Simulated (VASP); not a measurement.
Geometry relaxation, with input and output: GaN (part 3 of 3)

Continued. System: GaN (P6₃mc, 4 atoms in the cell). Method: Kohn-Sham DFT of a periodic cell, LDA, VASP PAW LDA potentials, recommended, no spin polarisation (VASP 6.6.1); cutoff 350 eV, 6×6×4 k-mesh, Gaussian smearing of 0.02 eV. The structure derives from an entry of the Crystallography Open Database.

Geometry of the input (Å; fractional positions):
```
3.1800  0.0000  0.0000
-1.5900  2.7540  0.0000
0.0000  0.0000  5.1660
Ga 0.3333  0.6667  0.0000
Ga 0.6667  0.3333  0.5000
N  0.3333  0.6667  0.3750
N  0.6667  0.3333  0.8750
```

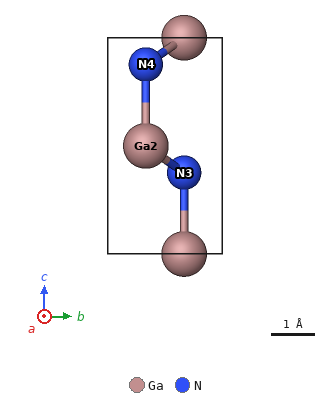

*The geometry at step 6, counting from 0 (ball-and-stick view of the cell of the calculation, along the a axis; atoms are numbered from 1 in the order of the input).*

### Parts of OUTCAR, continued
```
 -----------------------------------------------------------------------------------
    total drift:                               -0.000011      0.000005      0.001400

  FREE ENERGIE OF THE ION-ELECTRON SYSTEM (eV)
  ---------------------------------------------------
  free  energy   TOTEN  =       -27.9759217859 eV

  energy  without entropy=      -27.9759217859  energy(sigma->0) =      -27.97592179

--------------------------------------- Ionic step       11  -------------------------------------------

 number of electron      35.9999969 magnetization

------------------------ aborting loop because EDIFF is reached ----------------------------------------

  FORCE on cell =-STRESS in cart. coord.  units (eV):
  Direction    XX          YY          ZZ          XY          YZ          ZX
  --------------------------------------------------------------------------------------
  -------------------------------------------------------------------------------------
  Total       -0.0270389     -0.0270389     -0.0135550      0.0000000      0.0000000     -0.0000000
  in kB       -1.0094799     -1.0094799     -0.5060668      0.0000000      0.0000000     -0.0000000
  external PRESSURE =      -0.8416755 kB  Pullay stress =       0.0000000 kB

 VOLUME and BASIS-vectors are now :
 -----------------------------------------------------------------------------
  energy-cutoff  :      350.00
  volume of cell :       42.91
      direct lattice vectors                 reciprocal lattice vectors
     3.121309768 -0.000000000  0.000000000     0.320378327  0.184970513  0.000000000
    -1.560654884  2.703133548 -0.000000000    -0.000000000  0.369941027  0.000000000
    -0.000000000 -0.000000000  5.086243235    -0.000000000 -0.000000000  0.196608765

 POSITION                                       TOTAL-FORCE (eV/Angst)
 -----------------------------------------------------------------------------------
     -0.00000      1.80209      5.08274        -0.000000      0.000000      0.000662
      1.56065      0.90104      2.53962         0.000000     -0.000000      0.000662
     -0.00000      1.80209      1.91085         0.000000     -0.000000     -0.000662
      1.56065      0.90104      4.45397         0.000000      0.000000     -0.000662
 -----------------------------------------------------------------------------------
    total drift:                               -0.000011      0.000005      0.002002

  FREE ENERGIE OF THE ION-ELECTRON SYSTEM (eV)
  ---------------------------------------------------
  free  energy   TOTEN  =       -27.9759215761 eV

  energy  without entropy=      -27.9759215761  energy(sigma->0) =      -27.97592158

--------------------------------------- Ionic step       12  -------------------------------------------

 number of electron      35.9999969 magnetization

 Free energy of the ion-electron system (eV)
  ---------------------------------------------------
  ext. energy  EPLUGINS =         0.00000000
  ---------------------------------------------------
  free energy    TOTEN  =       -27.97592300 eV

  energy without entropy =      -27.97592300  energy(sigma->0) =      -27.97592300

 E-fermi :   5.9238     XC(G=0): -12.4609

 val. band max:        5.7889300226   @ k =   0.0000   0.0000   0.0000
 cond. band min:       8.1114138588   @ k =   0.0000   0.0000   0.0000
 fundamental gap:      2.3224838362
 Fermi energy:         5.9238032696

 k-point     1 :       0.0000    0.0000    0.0000
  band No.  band energies     occupation
      1     -10.6458      2.00000
      2      -9.5529      2.00000
      3      -7.8282      2.00000
      4      -7.8095      2.00000
      5      -7.8095      2.00000
      6      -7.7356      2.00000
      7      -7.7356      2.00000
      8      -7.5025      2.00000
      9      -7.5025      2.00000
     10      -7.3849      2.00000
     11      -7.3849      2.00000
     12      -6.0440      2.00000
     13      -1.7887      2.00000
     14       4.6566      2.00000
     15       4.6566      2.00000
     16       5.7418      2.00000
     17       5.7889      2.00000
     18       5.7889      2.00000
     19       8.1114      0.00000
     20      10.3559      0.00000
     21      15.1819      0.00000
     22      15.8603      0.00000

 k-point     2 :       0.1667   -0.0000    0.0000
  band No.  band energies     occupation
      1     -10.3517      2.00000
      2      -9.4784      2.00000
      3      -7.7928      2.00000
      4      -7.7677      2.00000
      5      -7.7315      2.00000
      6      -7.6891      2.00000
      7      -7.6740      2.00000
      8      -7.5298      2.00000
      9      -7.5015      2.00000
     10      -7.4332      2.00000
     11      -7.3777      2.00000
     12      -5.8350      2.00000
     13      -1.3666      2.00000
     14       2.8920      2.00000
     15       4.0836      2.00000
     16       4.1081      2.00000
     17       5.4253      2.00000
     18       5.5294      2.00000
     19       9.5549      0.00000
     20      11.6436      0.00000
     21      14.0618      0.00000
     22      14.8679      0.00000

 k-point     3 :       0.3333    0.0000    0.0000
  band No.  band energies     occupation
      1      -9.7913      2.00000
      2      -9.3781      2.00000
      3      -7.7507      2.00000
      4      -7.7240      2.00000
      5      -7.6344      2.00000
      6      -7.5536      2.00000
      7      -7.5527      2.00000
      8      -7.5156      2.00000
      9      -7.4482      2.00000
     10      -7.3640      2.00000
     11      -7.1263      2.00000
     12      -5.4112      2.00000
     13      -0.5212      2.00000
     14       0.5065      2.00000
     15       1.7456      2.00000
     16       3.1937      2.00000
     17       4.3966      2.00000
     18       4.9697      2.00000
     19      10.8530      0.00000
     20      11.7649      0.00000
     21      12.5324      0.00000
     22      14.5096      0.00000

 k-point     4 :       0.5000    0.0000    0.0000
  band No.  band energies     occupation
      1      -9.5657      2.00000
      2      -9.3511      2.00000
      3      -7.7583      2.00000
      4      -7.7213      2.00000
      5      -7.6078      2.00000
      6      -7.5611      2.00000
      7      -7.4980      2.00000
      8      -7.4867      2.00000
      9      -7.3945      2.00000
     10      -7.3525      2.00000
     11      -6.1641      2.00000
     12      -5.5980      2.00000
     13      -1.0459      2.00000
     14       0.2172      2.00000
     15       1.2393      2.00000
     16       2.7952      2.00000
     17       3.3534      2.00000
     18       4.7040      2.00000
     19      10.8690      0.00000
     20      11.5874      0.00000
     21      11.9071      0.00000
     22      14.7797      0.00000

 k-point     5 :       0.1667    0.1667    0.0000
  band No.  band energies     occupation
      1      -9.9210      2.00000
      2      -9.3974      2.00000
      3      -7.7550      2.00000
      4      -7.7241      2.00000
      5      -7.6464      2.00000
      6      -7.6231      2.00000
      7      -7.5542      2.00000
      8      -7.4836      2.00000
      9      -7.4669      2.00000
     10      -7.4356      2.00000
     11      -7.2881      2.00000
     12      -5.4933      2.00000
     13      -0.6507      2.00000
     14       1.4257      2.00000
     15       1.9790      2.00000
     16       3.2299      2.00000
     17       4.6760      2.00000
     18       4.8049      2.00000
     19      11.0518      0.00000
     20      12.8916      0.00000
     21      13.2025      0.00000
     22      13.5807      0.00000

 [... the levels of 15 k-points are left out ...]

 k-point    21 :       0.3333    0.3333    0.5000
  band No.  band energies     occupation
      1      -9.3461      2.00000
      2      -9.3461      2.00000
      3      -7.6714      2.00000
      4      -7.6714      2.00000
      5      -7.6498      2.00000
      6      -7.6498      2.00000
      7      -7.4812      2.00000
      8      -7.4812      2.00000
      9      -7.4513      2.00000
     10      -7.4513      2.00000
     11      -5.5291      2.00000
     12      -5.5291      2.00000
     13      -0.7415      2.00000
     14      -0.7415      2.00000
     15       1.2041      2.00000
     16       1.2041      2.00000
     17       4.1729      2.00000
     18       4.1729      2.00000
     19      12.4571      0.00000
     20      12.4571      0.00000
     21      13.1271      0.00000
     22      13.1271      0.00000

------------------------ aborting loop because EDIFF is reached ----------------------------------------

  FORCE on cell =-STRESS in cart. coord.  units (eV):
  Direction    XX          YY          ZZ          XY          YZ          ZX
  --------------------------------------------------------------------------------------
  -------------------------------------------------------------------------------------
  Total        0.0004089      0.0004089     -0.0026499      0.0000000      0.0000000      0.0000000
  in kB        0.0152687      0.0152687     -0.0989438      0.0000000      0.0000000      0.0000000
  external PRESSURE =      -0.0228022 kB  Pullay stress =       0.0000000 kB

 VOLUME and BASIS-vectors are now :
 -----------------------------------------------------------------------------
  energy-cutoff  :      350.00
  volume of cell :       42.91
      direct lattice vectors                 reciprocal lattice vectors
     3.121024472 -0.000000000  0.000000000     0.320407613  0.184987422  0.000000000
    -1.560512236  2.702886475 -0.000000000    -0.000000000  0.369974843  0.000000000
    -0.000000000 -0.000000000  5.086597521    -0.000000000 -0.000000000  0.196595071

 POSITION                                       TOTAL-FORCE (eV/Angst)
 -----------------------------------------------------------------------------------
     -0.00000      1.80192      5.08316        -0.000000     -0.000000     -0.000335
      1.56051      0.90096      2.53986         0.000000     -0.000000     -0.000335
     -0.00000      1.80192      1.91091        -0.000000     -0.000000      0.000335
      1.56051      0.90096      4.45421        -0.000000      0.000000      0.000335
 -----------------------------------------------------------------------------------
    total drift:                               -0.000011      0.000005     -0.001385

  FREE ENERGIE OF THE ION-ELECTRON SYSTEM (eV)
  ---------------------------------------------------
  free  energy   TOTEN  =       -27.9759229952 eV

  energy  without entropy=      -27.9759229952  energy(sigma->0) =      -27.97592300

 reached required accuracy - stopping structural energy minimisation
```

### CONTCAR
```
GaN
   1.00000000000000
     3.1210244721949572   -0.0000000000000000    0.0000000000000000
    -1.5605122360974786    2.7028864749438877   -0.0000000000000000
    -0.0000000000000000   -0.0000000000000000    5.0865975211660128
  Ga              N
     2     2
Direct
     0.3333333300000021    0.6666666699999979    0.9993239996859001
     0.6666666699999979    0.3333333300000021    0.4993239996859001
     0.3333333300000021    0.6666666699999979    0.3756760003140999
     0.6666666699999979    0.3333333300000021    0.8756760003140999

  0.00000000E+00  0.00000000E+00  0.00000000E+00
  0.00000000E+00  0.00000000E+00  0.00000000E+00
  0.00000000E+00  0.00000000E+00  0.00000000E+00
  0.00000000E+00  0.00000000E+00  0.00000000E+00
```

### Trajectory as extended XYZ (Å, eV, eV/Å), 12 frames, from step=0 to step=11
```
4
Lattice="3.1800 0.0000 0.0000 -1.5900 2.7540 0.0000 0.0000 0.0000 5.1660" Properties=species:S:1:pos:R:3:forces:R:3 step=0 energy=-27.87973
Ga    0.0000    1.8360    0.0000    0.0000   0.0000  -0.1281
Ga    1.5900    0.9180    2.5830    0.0000   0.0000  -0.1281
N     0.0000    1.8360    1.9372    0.0000   0.0000   0.1281
N     1.5900    0.9180    4.5202    0.0000   0.0000   0.1281
4
Lattice="3.0374 0.0000 -0.0000 -1.5187 2.6304 0.0000 0.0000 0.0000 4.9724" Properties=species:S:1:pos:R:3:forces:R:3 step=1 energy=-27.75826
Ga    0.0000    1.7536    4.9665    0.0000   0.0000   0.1937
Ga    1.5187    0.8768    2.4803    0.0000   0.0000   0.1937
N     0.0000    1.7536    1.8706    0.0000   0.0000  -0.1937
N     1.5187    0.8768    4.3568    0.0000   0.0000  -0.1937
4
Lattice="3.1221 0.0000 -0.0000 -1.5611 2.7038 0.0000 0.0000 0.0000 5.0875" Properties=species:S:1:pos:R:3:forces:R:3 step=2 energy=-27.97581
Ga    0.0000    1.8026    5.0851    0.0000   0.0000  -0.0339
Ga    1.5611    0.9013    2.5414    0.0000   0.0000  -0.0339
N     0.0000    1.8026    1.9101    0.0000   0.0000   0.0339
N     1.5611    0.9013    4.4539    0.0000   0.0000   0.0339
4
Lattice="3.1210 0.0000 -0.0000 -1.5605 2.7028 0.0000 0.0000 0.0000 5.0859" Properties=species:S:1:pos:R:3:forces:R:3 step=3 energy=-27.97585
Ga    0.0000    1.8019    5.0835    0.0000   0.0000  -0.0307
Ga    1.5605    0.9009    2.5406    0.0000   0.0000  -0.0307
N     0.0000    1.8019    1.9096    0.0000   0.0000   0.0307
N     1.5605    0.9009    4.4525    0.0000   0.0000   0.0307
4
Lattice="3.1198 0.0000 -0.0000 -1.5599 2.7018 0.0000 0.0000 0.0000 5.0843" Properties=species:S:1:pos:R:3:forces:R:3 step=4 energy=-27.97582
Ga    0.0000    1.8012    5.0819    0.0000   0.0000  -0.0283
Ga    1.5599    0.9006    2.5397    0.0000   0.0000  -0.0283
N     0.0000    1.8012    1.9090    0.0000   0.0000   0.0283
N     1.5599    0.9006    4.4512    0.0000   0.0000   0.0283
4
Lattice="3.1216 0.0000 -0.0000 -1.5608 2.7034 0.0000 -0.0000 0.0000 5.0919" Properties=species:S:1:pos:R:3:forces:R:3 step=5 energy=-27.97580
Ga    0.0000    1.8022    5.0883    0.0000   0.0000   0.0174
Ga    1.5608    0.9011    2.5423    0.0000   0.0000   0.0174
N     0.0000    1.8022    1.9131    0.0000   0.0000  -0.0174
N     1.5608    0.9011    4.4591    0.0000   0.0000  -0.0174
4
Lattice="3.1206 0.0000 -0.0000 -1.5603 2.7026 0.0000 -0.0000 0.0000 5.0880" Properties=species:S:1:pos:R:3:forces:R:3 step=6 energy=-27.97591
Ga    0.0000    1.8017    5.0850    0.0000   0.0000  -0.0064
Ga    1.5603    0.9009    2.5410    0.0000   0.0000  -0.0064
N     0.0000    1.8017    1.9110    0.0000   0.0000   0.0064
N     1.5603    0.9009    4.4550    0.0000   0.0000   0.0064
4
Lattice="3.1207 0.0000 -0.0000 -1.5604 2.7026 0.0000 -0.0000 0.0000 5.0872" Properties=species:S:1:pos:R:3:forces:R:3 step=7 energy=-27.97592
Ga    0.0000    1.8017    5.0839    0.0000   0.0000   0.0001
Ga    1.5604    0.9009    2.5403    0.0000   0.0000   0.0001
N     0.0000    1.8017    1.9110    0.0000   0.0000  -0.0001
N     1.5604    0.9009    4.4546    0.0000   0.0000  -0.0001
4
Lattice="3.1207 0.0000 -0.0000 -1.5604 2.7026 0.0000 -0.0000 0.0000 5.0871" Properties=species:S:1:pos:R:3:forces:R:3 step=8 energy=-27.97592
Ga    0.0000    1.8017    5.0838    0.0000   0.0000   0.0000
Ga    1.5604    0.9009    2.5402    0.0000   0.0000   0.0000
N     0.0000    1.8017    1.9110    0.0000   0.0000   0.0000
N     1.5604    0.9009    4.4545    0.0000   0.0000   0.0000
4
Lattice="3.1207 0.0000 0.0000 -1.5604 2.7026 0.0000 -0.0000 0.0000 5.0870" Properties=species:S:1:pos:R:3:forces:R:3 step=9 energy=-27.97592
Ga    0.0000    1.8018    5.0836    0.0000   0.0000   0.0013
Ga    1.5604    0.9009    2.5401    0.0000   0.0000   0.0013
N     0.0000    1.8018    1.9110    0.0000   0.0000  -0.0013
N     1.5604    0.9009    4.4545    0.0000   0.0000  -0.0013
4
Lattice="3.1213 -0.0000 0.0000 -1.5607 2.7031 -0.0000 -0.0000 -0.0000 5.0862" Properties=species:S:1:pos:R:3:forces:R:3 step=10 energy=-27.97592
Ga    0.0000    1.8021    5.0827    0.0000   0.0000   0.0007
Ga    1.5607    0.9010    2.5396    0.0000   0.0000   0.0007
N     0.0000    1.8021    1.9108    0.0000   0.0000  -0.0007
N     1.5607    0.9010    4.4540    0.0000   0.0000  -0.0007
4
Lattice="3.1210 -0.0000 0.0000 -1.5605 2.7029 -0.0000 -0.0000 -0.0000 5.0866" Properties=species:S:1:pos:R:3:forces:R:3 step=11 energy=-27.97592
Ga    0.0000    1.8019    5.0832    0.0000   0.0000  -0.0003
Ga    1.5605    0.9010    2.5399    0.0000   0.0000  -0.0003
N     0.0000    1.8019    1.9109    0.0000   0.0000   0.0003
N     1.5605    0.9010    4.4542    0.0000   0.0000   0.0003
```

### Key numbers

- outcome: converged
- space group (tolerance 0.01 Å): P6₃mc (186)
- electrons treated: 36
- free energy: −27.9759 eV
- Fermi energy: 5.924 eV
- gap on the k-point mesh: 2.32 eV
- pressure: 0.00 GPa
- final volume: 42.91 Å³
- largest force (length of the vector) at the end: under 0.001 eV/Å
- final cell: a = 3.121 Å, b = 3.121 Å, c = 5.087 Å, α = 90.00°, β = 90.00°, γ = 120.00°
- hardware: 1 thread of AMD EPYC (Zen 3), 64 GiB of memory available, shared host
- wall time: 68 s
- peak memory: 0.1 GiB

The volume changed by more than 5 % on the plane waves of the start, so the result carries a basis error; a second relaxation from the end is advised.

Checking the settings:

There is a fault in the input of the VASP run above. ENCUT = 350 eV lies below the default cutoff (ENMAX) of the N potential. An incomplete basis shows most in the stress, where it acts as a false pressure (Pulay stress), and so also in a relaxed cell. The usual choice for stresses is about 1.3 times the largest ENMAX.

So the calculation was run again with this line in the INCAR, and nothing else changed:

```
ENCUT = 520
```

|  | first run | second run |
| --- | --- | --- |
| relaxed volume per atom (Å³) | 10.73 | 11.11 |
| relaxed length of the first cell vector (Å) | 3.121 | 3.158 |
| relaxed length of the third cell vector (Å) | 5.087 | 5.147 |
| gap on the k mesh (eV) | 2.32 | 2.11 |

With the change the relaxed volume per atom grows by 0.38 Å³ (3.5 %) and the gap falls by 0.21 eV. As far as this setting goes, the second run's values are the better ones. The other settings and the input cell are as before, and weren't tested.

Both runs used VASP 6.6.1, the later one in a build with local bug fixes that don't change this comparison. The second took 67 s on one core of an Intel Xeon Platinum 8259CL, on a shared host.

The run was started with:

```sh
cat potpaw_LDA.64/Ga_d/POTCAR potpaw_LDA.64/N/POTCAR > POTCAR
mpirun -np 1 vasp_std > vasp.out
```
